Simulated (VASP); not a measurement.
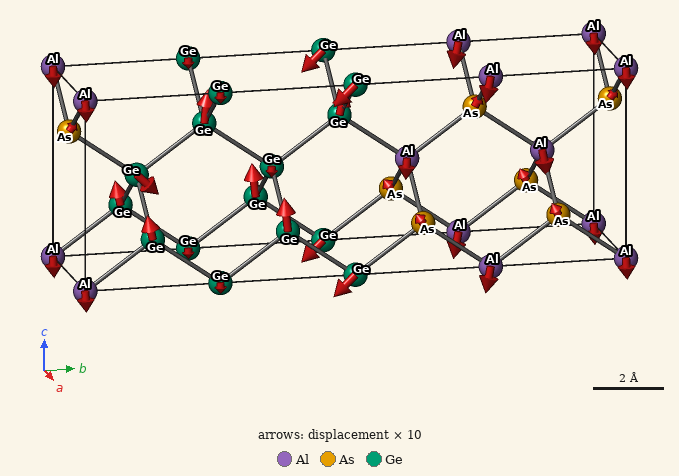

This is a relaxation of an interface cell of composition AlGe₂As. The starting structure is drawn; red arrows show the displacements (the part carried along by the change of the cell is left out), magnified 10 times.

A ball-and-stick model of the cell of the calculation, reduced to other axes, seen slightly off an axis. Lengths and directions refer to the drawn axes.

The run lets the atoms and part of the cell move.

Theory: Kohn-Sham DFT of a periodic cell, LDA, VASP PAW LDA potentials, recommended (VASP).

The input:
```
ALGO = Fast
EDIFF = 1E-7
EDIFFG = -0.02
ENCUT = 220
GGA = CA
IBRION = 2
ISIF = 3
ISMEAR = 0
KPAR = 2
LASPH = True
LATTICE_CONSTRAINTS = .FALSE. .FALSE. .TRUE.
LCHARG = False
LREAL = False
LWAVE = False
NELM = 80
NSW = 60
PREC = Accurate
SIGMA = 0.05
```

Command:
```bash
cat potpaw_LDA.64/Al/POTCAR potpaw_LDA.64/As/POTCAR potpaw_LDA.64/Ge_d/POTCAR > POTCAR
mpirun -np 8 vasp_std > vasp.out
```

### What did the optimiser do to the structure, and how much energy did it gain?

The largest moves relative to the cell, 0.10 Å, are those of Ge atoms. Largest moves by element: Ge 0.10 Å, Al 0.08 Å, As 0.04 Å. The volume changes by −9.8 %, with a unchanged at 4.013 Å, b 16.052 → 14.486 Å (−9.8 %), c unchanged at 5.675 Å. Some distances before and after: Ge–Ge 2.457 → 2.365 Å, Al–As 2.458 → 2.372 Å, Al–Ge 2.457 → 2.373 Å, Al–As 2.457 → 2.392 Å. Bond angles that change, for instance: Ge–Ge–Ge 109.5° → 97.1°, As–Ge–Ge 109.5° → 98.8°, Al–Ge–Ge 109.5° → 99.1°. Over 26 geometry steps the energy falls by 3.607 eV per cell of the calculation. The largest force component goes from 0.38 to 0.018 eV/Å. The pressure goes from −34.72 to −15.12 GPa. At step 1 the optimiser overshot: the energy rose above the start, and later steps came back.

Run time: the LDA cell relaxation behind this (16 atoms in its input) needed 1.7 min of wall time on 8 MPI ranks of Intel Xeon Platinum 8559C (Emerald Rapids). The host was shared with other jobs.

Refining the calculation:

A setting needs another look in the VASP run above. ENCUT = 220 eV lies below the default cutoff (ENMAX) of the Ge_d potential. An incomplete basis shows most in the stress, where it acts as a false pressure (Pulay stress), and so also in a relaxed cell. The usual choice for stresses is about 1.3 times the largest ENMAX.

The run was repeated with this line in the INCAR, and nothing else changed:

```
ENCUT = 410
```

|  | first run | second run |
| --- | --- | --- |
| relaxed volume per atom (Å³) | 20.62 | 22.71 |
| relaxed length of the third cell vector (Å) | 14.486 | 15.951 |
| gap on the k mesh (eV) | 0.30 | 0.56 |

With the change the relaxed volume per atom grows by 2.09 Å³ (10 %) and the gap rises by 0.26 eV. As far as this setting goes, the second run's values are the better ones. The other settings and the input cell are as before, and weren't tested. The table's cell vectors are those of the input file, which needn't be the axes named or drawn above. Both runs hold part of the cell fixed (LATTICE_CONSTRAINTS).

Both runs used VASP 6.6.1, the later one in a build with local bug fixes that don't change this comparison. The second took 15 min on one core of an Intel Xeon 6975P-C, on a shared host.
